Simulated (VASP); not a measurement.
Electronic-structure run, with input and output: GaB3As4 (part 2 of 2)

The same run, continued: GaB3As4 (Cm, 8 atoms in the cell); Kohn-Sham DFT of a periodic cell, PBEsol, VASP PAW PBE potentials, recommended, no spin polarisation (VASP 6.6.1); cutoff 200 eV, 7×7×4 k-mesh, Gaussian smearing of 0.02 eV. 

Geometry of the input (Å; fractional positions):
```
0.0000  2.4244  -2.4244
-2.4511  -4.8683  -2.4440
-4.9133  2.4411  2.4411
Ga 0.7531  0.5061  0.2529
B  0.9951  0.9902  0.9890
B  0.2488  0.4976  0.7497
B  0.5046  0.0093  0.5118
As 0.9587  0.9174  0.3193
As 0.1744  0.3487  0.0271
As 0.4306  0.8613  0.8108
As 0.6847  0.3695  0.5894
```

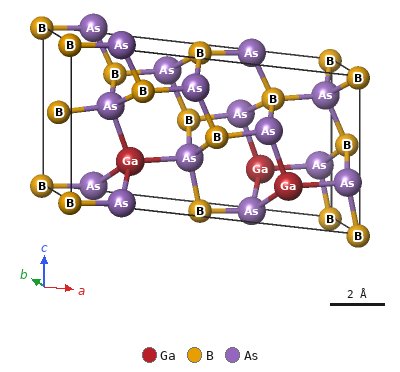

The structure (ball-and-stick view of the cell 2 times as large as that of the calculation, set on its symmetry axes, seen slightly off an axis).

Parts of OUTCAR, continued:
```
   k-points           NKPTS =     60   k-points in BZ     NKDIM =     60   number of bands    NBANDS=     26
   number of dos      NEDOS =    301   number of ions     NIONS =      8
   total plane-waves  NPLWV =  12544
   dimension x,y,z NGX =    16 NGY =   28 NGZ =   28
   dimension x,y,z NGXF=    32 NGYF=   56 NGZF=   56
   ions per type =               1   3   4
   NGX,Y,Z   is equivalent  to a cutoff of   7.76,  7.79,  7.75 a.u.
   NGXF,Y,Z  is equivalent  to a cutoff of  15.52, 15.59, 15.50 a.u.
 SYSTEM =  GaB3As4
   PREC   = accura    normal or accurate (medium, high low for compatibility)
   ISTART =      0    job   : 0-new  1-cont  2-samecut
   ICHARG =      2    charge: 1-file 2-atom 10-const
   ISPIN  =      1    spin polarized calculation?
   LNONCOLLINEAR =      F non collinear calculations
   LSORBIT =      F    spin-orbit coupling
   LASPH  =      T    aspherical Exc in radial PAW
   ENCUT  =  200.0 eV  14.70 Ry    3.83 a.u.   3.95  6.89  6.92*2*pi/ulx,y,z
   NELM   =     60;   NELMIN=  2; NELMDL= -5     # of ELM steps
   EDIFF  = 0.1E-05   stopping-criterion for ELM
   LREAL  =      F    real-space projection
   EDIFFG = 0.1E-04   stopping-criterion for IOM
   NSW    =      0    number of steps for IOM
   IBRION =     -1    ionic relax: 0-MD 1-quasi-New 2-CG
   NFREE  =      0    steps in history (QN), initial steepest desc. (CG)
   ISIF   =      2    stress and relaxation
   ISYM   =      2    0-nonsym 1-usesym 2-fastsym
   POTIM  = 0.5000    time-step for ionic-motion
   TEBEG  =    0.0;   TEEND  =   0.0 temperature during run
   PSTRESS=    0.0 pullay stress
   NELECT =      42.0000    total number of electrons
   NUPDOWN=      -1.0000    fix difference up-down
   EMIN   =  10.00;   EMAX   =-10.00  energy-range for DOS
   EFERMI =   0.00;   METHOD = LEGACY
   ISMEAR =     0;   SIGMA  =   0.02  broadening in eV -4-tet -1-fermi 0-gaus
   EFERMI_NEDOS =   21; number of points for ismear=-14 and -15
   IALGO  =     68    algorithm
   IMIX   =      4    mixing-type and parameters
     AMIX     =   0.40;   BMIX     =  1.00
     AMIX_MAG =   1.60;   BMIX_MAG =  1.00
  volume/ion in A,a.u.               =      14.51        97.95
  Fermi-wavevector in a.u.,A,eV,Ry     =   1.166441  2.204254 18.511875  1.360584
  Thomas-Fermi vector in A             =   2.302954
   LORBIT       =      0    0 simple, 1 ext, 2 COOP (PROOUT), +10 PAW based schemes
   GGA     = PS    functional components
   LHFCALC =     F    Hartree Fock is set to
   AEXX    =    0.0000 exact exchange contribution
   IVDW    =     0    specifies the selected vdW correction
   LEPSILON=     F    determine dielectric tensor
   LRPA    =     F    only Hartree local field effects (RPA)
 non-spin polarized calculation
 RMM-DIIS sequential band-by-band and
 Gauss-broadening in eV      SIGMA  =   0.02
  energy-cutoff  :      200.00
  volume of cell :      116.11
 maximum number of plane-waves:       759
   NGX =  7   NGY = 13   NGZ = 13

 number of electron      41.9999897 magnetization

 Free energy of the ion-electron system (eV)
  ---------------------------------------------------
  ext. energy  EPLUGINS =         0.00000000
  ---------------------------------------------------
  free energy    TOTEN  =       -43.27588188 eV

  energy without entropy =      -43.27588188  energy(sigma->0) =      -43.27588188

 E-fermi :   7.1199     XC(G=0): -10.8424

 val. band max:        7.0054850009   @ k =   0.0000   0.0000   0.0000
 cond. band min:       7.2247041506   @ k =   0.0000  -0.4286   0.2500
 fundamental gap:      0.2192191496
 Fermi energy:         7.1199394421

 k-point     1 :       0.0000    0.0000    0.0000
  band No.  band energies     occupation
      1      -9.2219      2.00000
      2      -9.1826      2.00000
      3      -9.1454      2.00000
      4      -9.1072      2.00000
      5      -9.0250      2.00000
      6      -9.0064      2.00000
      7      -6.2728      2.00000
      8      -6.0262      2.00000
      9      -5.6629      2.00000
     10      -2.5556      2.00000
     11      -1.5676      2.00000
     12      -1.2721      2.00000
     13       1.3910      2.00000
     14       1.5891      2.00000
     15       2.8040      2.00000
     16       3.0927      2.00000
     17       4.3805      2.00000
     18       4.6990      2.00000
     19       6.1680      2.00000
     20       6.5375      2.00000
     21       7.0055      2.00000
     22       8.0048      0.00000
     23       8.3054      0.00000
     24       8.6330      0.00000
     25       9.5152      0.00000
     26       9.6469      0.00000

 k-point     2 :       0.1429    0.0000    0.0000
  band No.  band energies     occupation
      1      -9.2372      2.00000
      2      -9.1990      2.00000
      3      -9.1633      2.00000
      4      -9.0655      2.00000
      5      -9.0405      2.00000
      6      -8.8335      2.00000
      7      -6.1733      2.00000
      8      -5.8704      2.00000
      9      -5.4815      2.00000
     10      -2.2712      2.00000
     11      -1.5599      2.00000
     12      -1.2219      2.00000
     13       1.0042      2.00000
     14       1.3123      2.00000
     15       2.1213      2.00000
     16       2.7713      2.00000
     17       3.3588      2.00000
     18       4.0030      2.00000
     19       5.1062      2.00000
     20       5.6688      2.00000
     21       6.0911      2.00000
     22       8.9115      0.00000
     23       9.3890      0.00000
     24       9.6599      0.00000
     25       9.9880      0.00000
     26      10.2096      0.00000

 k-point     3 :       0.2857    0.0000    0.0000
  band No.  band energies     occupation
      1      -9.2570      2.00000
      2      -9.1925      2.00000
      3      -9.1616      2.00000
      4      -9.0687      2.00000
      5      -9.0492      2.00000
      6      -8.1403      2.00000
      7      -5.8557      2.00000
      8      -5.4660      2.00000
      9      -5.2130      2.00000
     10      -1.7764      2.00000
     11      -1.6874      2.00000
     12      -1.3346      2.00000
     13       0.3092      2.00000
     14       0.7563      2.00000
     15       1.2874      2.00000
     16       2.0170      2.00000
     17       2.4365      2.00000
     18       2.9766      2.00000
     19       3.4734      2.00000
     20       4.1289      2.00000
     21       5.2963      2.00000
     22       8.7250      0.00000
     23       9.3725      0.00000
     24       9.7655      0.00000
     25      10.5356      0.00000
     26      10.8470      0.00000

 k-point     4 :       0.4286    0.0000    0.0000
  band No.  band energies     occupation
      1      -9.2922      2.00000
      2      -9.1781      2.00000
      3      -9.1439      2.00000
      4      -9.0677      2.00000
      5      -9.0360      2.00000
      6      -7.0485      2.00000
      7      -5.8163      2.00000
      8      -5.4159      2.00000
      9      -5.0387      2.00000
     10      -2.0842      2.00000
     11      -1.6305      2.00000
     12      -1.1185      2.00000
     13       0.0288      2.00000
     14       0.3980      2.00000
     15       0.8351      2.00000
     16       1.4040      2.00000
     17       1.9975      2.00000
     18       2.4774      2.00000
     19       2.7750      2.00000
     20       3.1110      2.00000
     21       4.3391      2.00000
     22       8.6708      0.00000
     23       9.6257      0.00000
     24      10.0922      0.00000
     25      10.3364      0.00000
     26      10.8765      0.00000

 k-point     5 :       0.0000    0.1429    0.0000
  band No.  band energies     occupation
      1      -9.2350      2.00000
      2      -9.2097      2.00000
      3      -9.1203      2.00000
      4      -9.0946      2.00000
      5      -9.0277      2.00000
      6      -8.9786      2.00000
      7      -6.5792      2.00000
      8      -6.0793      2.00000
      9      -5.5155      2.00000
     10      -2.1252      2.00000
     11      -1.8559      2.00000
     12      -1.3447      2.00000
     13       1.2194      2.00000
     14       2.3777      2.00000
     15       2.5362      2.00000
     16       3.4141      2.00000
     17       4.4165      2.00000
     18       4.7231      2.00000
     19       5.3757      2.00000
     20       6.3717      2.00000
     21       6.8800      2.00000
     22       7.7803      0.00000
     23       8.3501      0.00000
     24       8.8349      0.00000
     25       9.6943      0.00000
     26       9.8565      0.00000

 [... the levels of 18 k-points are left out ...]

 k-point    24 :       0.0000    0.1429    0.2500
  band No.  band energies     occupation
      1      -9.2593      2.00000
      2      -9.1938      2.00000
      3      -9.1225      2.00000
      4      -9.0504      2.00000
      5      -9.0330      2.00000
      6      -8.7437      2.00000
      7      -7.1885      2.00000
      8      -6.4623      2.00000
      9      -4.9559      2.00000
     10      -2.1501      2.00000
     11      -1.5098      2.00000
     12      -0.4168      2.00000
     13       0.4174      2.00000
     14       2.5996      2.00000
     15       2.8739      2.00000
     16       3.6958      2.00000
     17       3.8621      2.00000
     18       4.3880      2.00000
     19       4.6636      2.00000
     20       5.2501      2.00000
     21       6.2477      2.00000
     22       7.8528      0.00000
     23       8.5967      0.00000
     24       9.0409      0.00000
     25       9.8099      0.00000
     26      10.7045      0.00000

 [... further k-points ...]

------------------------ aborting loop because EDIFF is reached ----------------------------------------

  FORCE on cell =-STRESS in cart. coord.  units (eV):
  Direction    XX          YY          ZZ          XY          YZ          ZX
  --------------------------------------------------------------------------------------
  -------------------------------------------------------------------------------------
  Total       -3.1571904     -3.5758115     -3.5758115     -0.0021333      0.1441272     -0.0021334
  in kB      -43.5638049    -49.3400573    -49.3400573     -0.0294365      1.9887075     -0.0294378
  external PRESSURE =     -47.4146399 kB  Pullay stress =       0.0000000 kB

 VOLUME and BASIS-vectors are now :
 -----------------------------------------------------------------------------
  energy-cutoff  :      200.00
  volume of cell :      116.11
      direct lattice vectors                 reciprocal lattice vectors
     0.000000000  2.424385751 -2.424385751    -0.050968435  0.154944642 -0.257530971
    -2.451092511 -4.868349139 -2.443963388    -0.101936871 -0.102586329 -0.102586329
    -4.913300365  2.441097507  2.441097507    -0.152676051  0.051177124  0.051177124

 POSITION                                       TOTAL-FORCE (eV/Angst)
 -----------------------------------------------------------------------------------
     -2.48301     -0.02111     -2.44549         0.016029      0.001373      0.001373
     -7.28648      0.00631     -2.41808         0.010157      0.002942      0.002942
     -4.90329      0.01091      0.01091         0.007645     -0.007201     -0.007201
     -2.53739      2.42767      0.00328        -0.005630      0.005258      0.005258
     -3.81715     -1.36247     -3.78686        -0.007463      0.008351      0.008351
     -0.98793     -1.20882     -1.20882        -0.019069     -0.000057     -0.000057
     -6.09473     -1.16965     -1.16965        -0.007920     -0.002212     -0.002212
     -3.80146      1.30009     -1.12429         0.006252     -0.008454     -0.008454
 -----------------------------------------------------------------------------------
    total drift:                               -0.000349      0.001838      0.001204

  FREE ENERGIE OF THE ION-ELECTRON SYSTEM (eV)
  ---------------------------------------------------
  free  energy   TOTEN  =       -43.2758818835 eV

  energy  without entropy=      -43.2758818835  energy(sigma->0) =      -43.27588188
```

CONTCAR:
```
GaB3As4
   1.00000000000000
     0.0000000000000000    2.4243857512000000   -2.4243857512000000
    -2.4510925109000001   -4.8683491388000002   -2.4439633876000002
    -4.9133003645000004    2.4410975069999998    2.4410975069999998
  Ga              B               As
     1     3     4
Direct
     0.7530747298498284    0.5061494596996496    0.2528619849121654
     0.9950877213851470    0.9901754427702869    0.9890434195233340
     0.2487936912559476    0.4975873825118953    0.7497309153205620
     0.5046358970694271    0.0092717941388543    0.5118079154932147
     0.9586798337271176    0.9173596674542424    0.3192598603169472
     0.1743615857732692    0.3487231715465313    0.0271061327391564
     0.4306294185229049    0.8612588370458099    0.8108003970618682
     0.6847371224163652    0.3694742448327304    0.5893893746327450

  0.00000000E+00  0.00000000E+00  0.00000000E+00
  0.00000000E+00  0.00000000E+00  0.00000000E+00
  0.00000000E+00  0.00000000E+00  0.00000000E+00
  0.00000000E+00  0.00000000E+00  0.00000000E+00
  0.00000000E+00  0.00000000E+00  0.00000000E+00
  0.00000000E+00  0.00000000E+00  0.00000000E+00
  0.00000000E+00  0.00000000E+00  0.00000000E+00
  0.00000000E+00  0.00000000E+00  0.00000000E+00
```

Results in brief:

| quantity | value |
| --- | --- |
| outcome | converged |
| space group (tolerance 0.01 Å) | Cm (8) |
| electrons treated | 42 |
| free energy | −43.2759 eV |
| Fermi energy of the self-consistent step | 7.120 eV |
| gap on the k-point mesh | 0.22 eV |
| gap on the band path | 0.21 eV |
| pressure | −4.74 GPa |
| largest force (length of the vector) | 0.019 eV/Å |
| wall time | 30 s (CPU time 58 s) |
| peak memory | 0.18 GiB |

Hardware: 2 MPI ranks of Intel Xeon 6975P-C (Granite Rapids). The host was shared with other jobs.

Checking the settings:

A setting needs another look in the VASP run above. ENCUT = 200 eV lies below the default cutoff (ENMAX) of the B potential. An incomplete basis shows most in the stress, where it acts as a false pressure (Pulay stress), and so also in a relaxed cell. The usual choice for stresses is about 1.3 times the largest ENMAX.

The run was repeated with this line in the INCAR, all else as before:

```
ENCUT = 420
```

|  | first run | second run |
| --- | --- | --- |
| pressure (GPa) | -4.74 | 10.14 |
| gap on the k mesh (eV) | 0.22 | 0.25 |
| largest force on an atom (eV/Å) | 0.019 | 0.038 |

With the change the pressure rises by 14.88 GPa. As far as this setting goes, the second run's values are the better ones. The other settings and the input cell are as before, and weren't tested.

Both runs used VASP 6.6.1, the later one in a build with local bug fixes that don't change this comparison. The second took 6.0 min on one core of an Intel Xeon Platinum 8375C, on a shared host.

Command line:

```sh
cat potpaw_PBE.64/Ga_d/POTCAR potpaw_PBE.64/B/POTCAR potpaw_PBE.64/As/POTCAR > POTCAR
mpirun -np 2 vasp_std > vasp.out
```
